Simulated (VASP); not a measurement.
# Core levels calculation of TiN (part 3 of 4)

TiN (Fm-3m, 16 atoms in the cell); Kohn-Sham DFT of a periodic cell, PBEsol, VASP PAW PBE potentials, recommended, spin-polarised (VASP 6.6.1); cutoff 300 eV, 6×6×6 k-mesh, methfessel-paxton of 0.1 eV, collinear spins. The structure derives from an entry of the Crystallography Open Database.

Geometry of the input (Å; fractional positions):
```
0.0000  4.2380  4.2380
4.2380  0.0000  4.2380
4.2380  4.2380  0.0000
Ti 0.0000  0.0000  0.0000
Ti -0.0000  0.0000  0.5000
Ti -0.0000  0.5000  0.0000
Ti 1.0000  0.5000  0.5000
Ti 0.5000  -0.0000  0.0000
Ti 0.5000  1.0000  0.5000
Ti 0.5000  0.5000  0.0000
Ti 0.5000  0.5000  0.5000
N  0.2500  0.2500  0.2500
N  0.2500  0.2500  0.7500
N  0.2500  0.7500  0.2500
N  0.2500  0.7500  0.7500
N  0.7500  0.2500  0.2500
N  0.7500  0.2500  0.7500
N  0.7500  0.7500  0.2500
N  0.7500  0.7500  0.7500
```

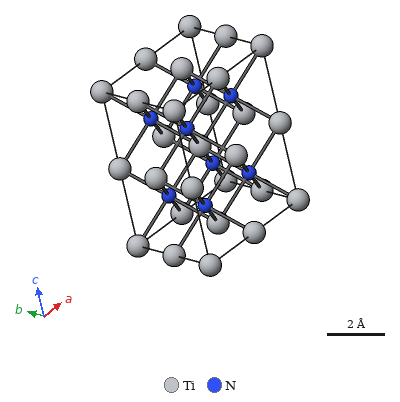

The structure (ball-and-stick view of the cell of the calculation, seen at an oblique angle).

## Parts of OUTCAR, continued
```
     62       8.0700      1.00000
     63       8.0700      1.00000
     64       8.0700      1.00000
     65       9.2789      1.00000
     66       9.2789      1.00000
     67       9.2789      1.00000
     68      10.4488      1.00000
     69      10.4488      1.00000
     70      10.4488      1.00000
     71      11.5368     -0.00001
     72      11.5368     -0.00001
     73      12.2784     -0.00000
     74      12.2784     -0.00000
     75      12.2784     -0.00000
     76      12.5404     -0.00000
     77      12.5404     -0.00000
     78      12.8547     -0.00000
     79      12.9078     -0.00000
     80      12.9078     -0.00000

 k-point     2 :       0.1667    0.0000    0.0000
  band No.  band energies     occupation
      1     -49.6511      1.00000
      2     -46.4114      1.00000
      3     -46.3233      1.00000
      4     -46.2867      1.00000
      5     -46.2800      1.00000
      6     -46.2800      1.00000
      7     -46.2517      1.00000
      8     -46.2517      1.00000
      9     -25.8034      1.00000
     10     -25.8034      1.00000
     11     -25.8016      1.00000
     12     -23.1156      1.00000
     13     -23.1107      1.00000
     14     -23.1107      1.00000
     15     -23.0931      1.00000
     16     -22.9362      1.00000
     17     -22.9120      1.00000
     18     -22.9119      1.00000
     19     -22.7066      1.00000
     20     -22.7066      1.00000
     21     -22.6938      1.00000
     22     -22.6846      1.00000
     23     -22.6715      1.00000
     24     -22.6715      1.00000
     25     -22.5616      1.00000
     26     -22.5616      1.00000
     27     -22.5530      1.00000
     28     -22.5511      1.00000
     29     -22.5359      1.00000
     30     -22.5359      1.00000
     31     -22.5145      1.00000
     32     -22.5145      1.00000
     33      -5.7546      1.00000
     34      -4.4726      1.00000
     35      -4.4061      1.00000
     36      -4.4061      1.00000
     37      -3.6810      1.00000
     38      -3.5570      1.00000
     39      -3.5343      1.00000
     40      -3.5343      1.00000
     41       3.3276      1.00000
     42       3.3276      1.00000
     43       3.3464      1.00000
     44       3.4925      1.00000
     45       5.2996      1.00000
     46       5.2996      1.00000
     47       5.3005      1.00000
     48       5.7215      1.00000
     49       5.7431      1.00000
     50       5.7431      1.00000
     51       5.8452      1.00000
     52       5.8452      1.00000
     53       5.8608      1.00000
     54       5.8819      1.00000
     55       5.8819      1.00000
     56       7.1826      1.00000
     57       7.2011      1.00000
     58       7.2011      1.00000
     59       7.7970      1.00000
     60       7.7970      1.00000
     61       7.8361      1.00000
     62       8.5131      1.00000
     63       8.6653      1.00000
     64       8.6653      1.00000
     65       8.8970      1.00000
     66       8.9188      1.00000
     67       8.9188      1.00000
     68      10.6338      1.00000
     69      10.6338      1.00000
     70      10.8416      1.00000
     71      12.0982     -0.00000
     72      12.0982     -0.00000
     73      12.1338     -0.00000
     74      12.1955     -0.00000
     75      12.1955     -0.00000
     76      12.6392     -0.00000
     77      12.6392     -0.00000
     78      12.7709     -0.00000
     79      12.7709     -0.00000
     80      12.9547     -0.00000

 k-point     3 :       0.3333    0.0000    0.0000
  band No.  band energies     occupation
      1     -49.6513      1.00000
      2     -46.4034      1.00000
      3     -46.3205      1.00000
      4     -46.2978      1.00000
      5     -46.2741      1.00000
      6     -46.2741      1.00000
      7     -46.2578      1.00000
      8     -46.2578      1.00000
      9     -25.8019      1.00000
     10     -25.8019      1.00000
     11     -25.7964      1.00000
     12     -23.0698      1.00000
     13     -23.0698      1.00000
     14     -23.0588      1.00000
     15     -22.9984      1.00000
     16     -22.9444      1.00000
     17     -22.8663      1.00000
     18     -22.8663      1.00000
     19     -22.7432      1.00000
     20     -22.7315      1.00000
     21     -22.7315      1.00000
     22     -22.6665      1.00000
     23     -22.6665      1.00000
     24     -22.6652      1.00000
     25     -22.6573      1.00000
     26     -22.6247      1.00000
     27     -22.6247      1.00000
     28     -22.5794      1.00000
     29     -22.5410      1.00000
     30     -22.5410      1.00000
     31     -22.5211      1.00000
     32     -22.5211      1.00000
     33      -5.3788      1.00000
     34      -4.2931      1.00000
     35      -4.2357      1.00000
     36      -4.2357      1.00000
     37      -4.2024      1.00000
     38      -3.7667      1.00000
     39      -3.7331      1.00000
     40      -3.7331      1.00000
     41       3.8541      1.00000
     42       3.8541      1.00000
     43       3.8651      1.00000
     44       4.4211      1.00000
     45       5.0802      1.00000
     46       5.0802      1.00000
     47       5.0821      1.00000
     48       5.7204      1.00000
     49       5.7382      1.00000
     50       5.7382      1.00000
     51       6.1563      1.00000
     52       6.1563      1.00000
     53       6.1758      1.00000
     54       6.2745      1.00000
     55       6.2745      1.00000
     56       6.3656      1.00000
     57       6.3848      1.00000
     58       6.3848      1.00000
     59       7.1399      1.00000
     60       7.2438      1.00000
     61       7.2438      1.00000
     62       7.2809      1.00000
     63       7.7458      1.00000
     64       7.7458      1.00000
     65       9.7773      1.00000
     66       9.8148      1.00000
     67       9.8148      1.00000
     68      10.9823      1.00371
     69      10.9823      1.00371
     70      11.2545      0.12815
     71      11.6441     -0.00000
     72      11.6964     -0.00000
     73      11.6964     -0.00000
     74      12.0972     -0.00000
     75      12.0972     -0.00000
     76      12.4475     -0.00000
     77      12.6335     -0.00000
     78      12.6335     -0.00000
     79      13.0750     -0.00000
     80      13.1627     -0.00000

 k-point     4 :       0.5000    0.0000    0.0000
  band No.  band energies     occupation
      1     -49.6509      1.00000
      2     -46.3990      1.00000
      3     -46.3166      1.00000
      4     -46.3063      1.00000
      5     -46.2660      1.00000
      6     -46.2660      1.00000
      7     -46.2660      1.00000
      8     -46.2660      1.00000
      9     -25.8011      1.00000
     10     -25.8011      1.00000
     11     -25.7938      1.00000
     12     -23.0448      1.00000
     13     -23.0448      1.00000
     14     -23.0003      1.00000
     15     -22.9958      1.00000
     16     -22.8702      1.00000
     17     -22.8431      1.00000
     18     -22.8431      1.00000
     19     -22.7877      1.00000
     20     -22.7642      1.00000
     21     -22.7115      1.00000
     22     -22.7115      1.00000
     23     -22.7021      1.00000
     24     -22.7021      1.00000
     25     -22.6547      1.00000
     26     -22.6547      1.00000
     27     -22.6248      1.00000
     28     -22.6119      1.00000
     29     -22.5440      1.00000
     30     -22.5440      1.00000
     31     -22.5240      1.00000
     32     -22.5240      1.00000
     33      -4.8458      1.00000
     34      -4.8044      1.00000
     35      -4.0428      1.00000
     36      -4.0287      1.00000
     37      -4.0224      1.00000
     38      -4.0224      1.00000
     39      -3.9594      1.00000
     40      -3.9594      1.00000
     41       4.5221      1.00000
     42       4.5306      1.00000
     43       4.5306      1.00000
     44       4.5659      1.00000
     45       4.5659      1.00000
     46       4.5829      1.00000
     47       5.6984      1.00000
     48       5.7144      1.00000
     49       5.8661      1.00000
     50       5.8756      1.00000
     51       5.8756      1.00000
     52       5.8916      1.00000
     53       5.9055      1.00000
     54       5.9055      1.00000
     55       6.6600      1.00000
     56       6.6600      1.00000
     57       6.6672      1.00000
     58       6.6672      1.00000
     59       6.6884      1.00000
     60       6.6968      1.00000
     61       6.9059      1.00000
     62       6.9059      1.00000
     63       6.9073      1.00000
     64       6.9073      1.00000
     65      10.5562      1.00000
     66      10.6388      1.00000
     67      10.6388      1.00000
     68      10.8390      1.00000
     69      10.8611      1.00001
     70      10.8611      1.00001
     71      11.4248     -0.00388
     72      11.4248     -0.00388
     73      11.6745     -0.00000
     74      11.6745     -0.00000
     75      11.7399     -0.00000
     76      11.9574     -0.00000
     77      12.6531     -0.00000
     78      12.6531     -0.00000
     79      13.1077     -0.00000
     80      13.1992     -0.00000

 k-point     5 :       0.1667    0.1667    0.0000
  band No.  band energies     occupation
      1     -49.6510      1.00000
      2     -46.4101      1.00000
      3     -46.3231      1.00000
      4     -46.2823      1.00000
      5     -46.2823      1.00000
      6     -46.2823      1.00000
      7     -46.2553      1.00000
      8     -46.2494      1.00000
      9     -25.8028      1.00000
     10     -25.8028      1.00000
     11     -25.8015      1.00000
     12     -23.1040      1.00000
     13     -23.0986      1.00000
     14     -23.0986      1.00000
     15     -23.0974      1.00000
     16     -22.9192      1.00000
     17     -22.9144      1.00000
     18     -22.9144      1.00000
     19     -22.7045      1.00000
     20     -22.7045      1.00000
     21     -22.7006      1.00000
     22     -22.6946      1.00000
     23     -22.6719      1.00000
     24     -22.6719      1.00000
     25     -22.5655      1.00000
     26     -22.5655      1.00000
     27     -22.5639      1.00000
     28     -22.5510      1.00000
     29     -22.5409      1.00000
     30     -22.5305      1.00000
     31     -22.5232      1.00000
     32     -22.5232      1.00000
     33      -5.7140      1.00000
     34      -4.4842      1.00000
     35      -4.4007      1.00000
     36      -4.3584      1.00000
     37      -3.6266      1.00000
     38      -3.5994      1.00000
     39      -3.5994      1.00000
     40      -3.5837      1.00000
     41       3.4184      1.00000
     42       3.4184      1.00000
     43       3.4261      1.00000
     44       3.4479      1.00000
     45       5.1300      1.00000
     46       5.3816      1.00000
     47       5.3816      1.00000
     48       5.8015      1.00000
     49       5.8015      1.00000
     50       5.8192      1.00000
     51       5.8263      1.00000
     52       5.8445      1.00000
     53       5.8663      1.00000
     54       5.8663      1.00000
     55       5.8677      1.00000
     56       6.9919      1.00000
     57       6.9919      1.00000
     58       7.3439      1.00000
     59       7.3942      1.00000
     60       7.9922      1.00000
     61       8.0025      1.00000
     62       8.0025      1.00000
     63       8.1998      1.00000
     64       8.8168      1.00000
     65       8.8168      1.00000
     66       9.3635      1.00000
     67       9.3635      1.00000
     68      10.2524      1.00000
     69      11.0738      1.03459
     70      11.0738      1.03459
     71      11.5968     -0.00000
     72      12.1551     -0.00000
     73      12.1551     -0.00000
     74      12.2490     -0.00000
     75      12.4620     -0.00000
     76      12.5287     -0.00000
     77      12.7258     -0.00000
     78      12.7322     -0.00000
     79      12.7577     -0.00000
     80      12.7577     -0.00000

 [... the levels of 10 k-points are left out ...]

 k-point    16 :      -0.3333    0.5000    0.1667
  band No.  band energies     occupation
      1     -49.6506      1.00000
      2     -46.3938      1.00000
      3     -46.3123      1.00000
      4     -46.2998      1.00000
      5     -46.2828      1.00000
      6     -46.2777      1.00000
      7     -46.2659      1.00000
      8     -46.2536      1.00000
      9     -25.7985      1.00000
     10     -25.7973      1.00000
     11     -25.7948      1.00000
     12     -22.9767      1.00000
     13     -22.9560      1.00000
     14     -22.9179      1.00000
     15     -22.9146      1.00000
     16     -22.9095      1.00000
     17     -22.8615      1.00000
     18     -22.8449      1.00000
     19     -22.8417      1.00000
     20     -22.7913      1.00000
     21     -22.7462      1.00000
     22     -22.7341      1.00000
     23     -22.7338      1.00000
     24     -22.6878      1.00000
     25     -22.6598      1.00000
     26     -22.6529      1.00000
     27     -22.6287      1.00000
     28     -22.6019      1.00000
     29     -22.5982      1.00000
     30     -22.5660      1.00000
     31     -22.5592      1.00000
     32     -22.5407      1.00000
     33      -4.6795      1.00000
     34      -4.6247      1.00000
     35      -4.3216      1.00000
     36      -4.2780      1.00000
     37      -4.0043      1.00000
     38      -3.9406      1.00000
     39      -3.9008      1.00000
     40      -3.8488      1.00000
     41       4.4127      1.00000
     42       4.4134      1.00000
     43       4.7110      1.00000
     44       4.7129      1.00000
     45       5.0191      1.00000
     46       5.0387      1.00000
     47       5.0719      1.00000
     48       5.0746      1.00000
     49       5.7665      1.00000
     50       5.7759      1.00000
     51       5.8840      1.00000
     52       5.8936      1.00000
     53       6.0811      1.00000
     54       6.0934      1.00000
     55       6.1572      1.00000
     56       6.1777      1.00000
     57       6.3401      1.00000
     58       6.3508      1.00000
     59       6.6600      1.00000
     60       6.6667      1.00000
     61       7.3136      1.00000
     62       7.3341      1.00000
     63       7.3781      1.00000
     64       7.3918      1.00000
     65       9.8809      1.00000
     66      10.0109      1.00000
     67      10.9902      1.00496
     68      11.1852      0.65778
     69      11.6348     -0.00000
     70      11.9072     -0.00000
     71      12.0904     -0.00000
     72      12.1435     -0.00000
     73      12.1780     -0.00000
     74      12.2322     -0.00000
     75      12.2438     -0.00000
     76      12.3091     -0.00000
     77      12.4627     -0.00000
     78      12.5016     -0.00000
     79      12.6994     -0.00000
     80      12.7479     -0.00000
 [bands above 80 left out]

------------------------ aborting loop because EDIFF is reached ----------------------------------------

  FORCE on cell =-STRESS in cart. coord.  units (eV):
  Direction    XX          YY          ZZ          XY          YZ          ZX
  --------------------------------------------------------------------------------------
  -------------------------------------------------------------------------------------
  Total      -31.1522516    -31.1522516    -31.1522516      0.0000000     -0.0000000      0.0000000
  in kB     -327.8590463   -327.8590463   -327.8590463      0.0000000     -0.0000000      0.0000000
  external PRESSURE =    -327.8590463 kB  Pullay stress =       0.0000000 kB

 VOLUME and BASIS-vectors are now :
 -----------------------------------------------------------------------------
  energy-cutoff  :      300.00
  volume of cell :      152.23
      direct lattice vectors                 reciprocal lattice vectors
     0.000000000  4.238000000  4.238000000    -0.117980179  0.117980179  0.117980179
     4.238000000  0.000000000  4.238000000     0.117980179 -0.117980179  0.117980179
     4.238000000  4.238000000  0.000000000     0.117980179  0.117980179 -0.117980179

 POSITION                                       TOTAL-FORCE (eV/Angst)
 -----------------------------------------------------------------------------------
      0.00000      0.00000      0.00000        -0.000000      0.000000     -0.000000
      2.11900      2.11900      0.00000         0.000000      0.000000      0.000000
      2.11900      0.00000      2.11900         0.000000     -0.000000      0.000000
      4.23800      2.11900      2.11900        -0.000000      0.000000      0.000000
      0.00000      2.11900      2.11900         0.000000     -0.000000      0.000000
      2.11900      4.23800      2.11900         0.000000     -0.000000     -0.000000
      2.11900      2.11900      4.23800        -0.000000      0.000000      0.000000
      4.23800      4.23800      4.23800         0.000000      0.000000      0.000000
      2.11900      2.11900      2.11900         0.000000      0.000000      0.000000
      4.23800      4.23800      2.11900         0.000000      0.000000      0.170075
      4.23800      2.11900      4.23800         0.000000      0.170075      0.000000
      6.35700      4.23800      4.23800        -0.170075      0.000000      0.000000
      2.11900      4.23800      4.23800         0.170075      0.000000      0.000000
      4.23800      6.35700      4.23800         0.000000     -0.170075      0.000000
      4.23800      4.23800      6.35700         0.000000      0.000000     -0.170075
      6.35700      6.35700      6.35700        -0.000000     -0.000000     -0.000000
 -----------------------------------------------------------------------------------
    total drift:                               -0.000000      0.000000      0.000000

  FREE ENERGIE OF THE ION-ELECTRON SYSTEM (eV)
  ---------------------------------------------------
  free  energy   TOTEN  =      -421.4147971206 eV

  energy  without entropy=     -421.4101565208  energy(sigma->0) =     -421.41325025

 total charge

# of ion       s       p       d       tot
------------------------------------------
    1        2.179   6.230   3.167  11.576
    2        2.181   6.230   1.976  10.388
    3        2.181   6.230   1.976  10.388
    4        2.181   6.230   1.976  10.388
    5        2.181   6.230   1.976  10.388
    6        2.181   6.230   1.976  10.388
    7        2.181   6.230   1.976  10.388
    8        2.182   6.230   1.971  10.382
    9        1.287   2.313   0.000   3.600
   10        1.287   2.303   0.000   3.590
   11        1.287   2.303   0.000   3.590
   12        1.287   2.303   0.000   3.590
   13        1.287   2.303   0.000   3.590
   14        1.287   2.303   0.000   3.590
   15        1.287   2.303   0.000   3.590
   16        1.287   2.313   0.000   3.600
--------------------------------------------------
tot         27.744  68.288  16.994 113.026

 magnetization (x)

# of ion       s       p       d       tot
------------------------------------------
    1        0.000   0.000   0.000   0.000
    2       -0.000   0.000  -0.000  -0.000
    3       -0.000   0.000  -0.000  -0.000
    4       -0.000   0.000  -0.000  -0.000
    5       -0.000   0.000  -0.000  -0.000
    6       -0.000   0.000  -0.000  -0.000
    7       -0.000   0.000  -0.000  -0.000
    8       -0.000  -0.000  -0.000  -0.000
    9        0.000   0.000   0.000   0.000
   10        0.000   0.000   0.000   0.000
   11        0.000   0.000   0.000   0.000
   12        0.000   0.000   0.000   0.000
   13        0.000   0.000   0.000   0.000
   14        0.000   0.000   0.000   0.000
   15        0.000   0.000   0.000   0.000
   16        0.000   0.000   0.000   0.000
--------------------------------------------------
tot         -0.000   0.000   0.000   0.000
```

## CONTCAR
```
TiN
   1.00000000000000
     0.0000000000000000    4.2380000000000004    4.2380000000000004
     4.2380000000000004    0.0000000000000000    4.2380000000000004
     4.2380000000000004    4.2380000000000004    0.0000000000000000
  Ti              Ti              N
     1     7     8
Direct
     0.0000000000000000    0.0000000000000000    0.0000000000000000
     0.0000000000000000    0.0000000000000000    0.5000000000000000
     0.0000000000000000    0.5000000000000000    0.0000000000000000
     0.0000000000000000    0.5000000000000000    0.5000000000000000
     0.5000000000000000    0.0000000000000000    0.0000000000000000
     0.5000000000000000    0.0000000000000000    0.5000000000000000
     0.5000000000000000    0.5000000000000000    0.0000000000000000
     0.5000000000000000    0.5000000000000000    0.5000000000000000
     0.2500000000000000    0.2500000000000000    0.2500000000000000
     0.2500000000000000    0.2500000000000000    0.7500000000000000
     0.2500000000000000    0.7500000000000000    0.2500000000000000
     0.2500000000000000    0.7500000000000000    0.7500000000000000
     0.7500000000000000    0.2500000000000000    0.2500000000000000
```

(Continued in part 4 of 4.)

The VASP run behind this (16 atoms in its input) needed 2.2 min of wall time on 4 MPI ranks of Intel Xeon Platinum 8488C (Sapphire Rapids). Launch command: `mpirun -np 4 vasp_std > vasp.out`. The host was shared with other jobs.

Refining the calculation:

A setting needs another look in the VASP run above. ENCUT = 300 eV lies below the default cutoff (ENMAX) of the N potential. An incomplete basis shows most in the stress, where it acts as a false pressure (Pulay stress), and so also in a relaxed cell. The usual choice for stresses is about 1.3 times the largest ENMAX.

The run was repeated with this line in the INCAR, and nothing else changed:

```
ENCUT = 520
```

|  | first run | second run |
| --- | --- | --- |
| pressure (GPa) | -32.79 | -8.51 |
| size of the cell's net moment (μB) | 0.00 | 0.82 |
| largest force on an atom (eV/Å) | 0.170 | 0.244 |

With the change the pressure rises by 24.28 GPa and the net moment rises by 0.82 μB. The two runs also end with different moments, so these changes may include one of magnetic state.

Both runs used VASP 6.6.1, the later one in a build with local bug fixes that don't change this comparison. The second took 36 min on one core of an Intel Xeon Platinum 8259CL, on a shared host.
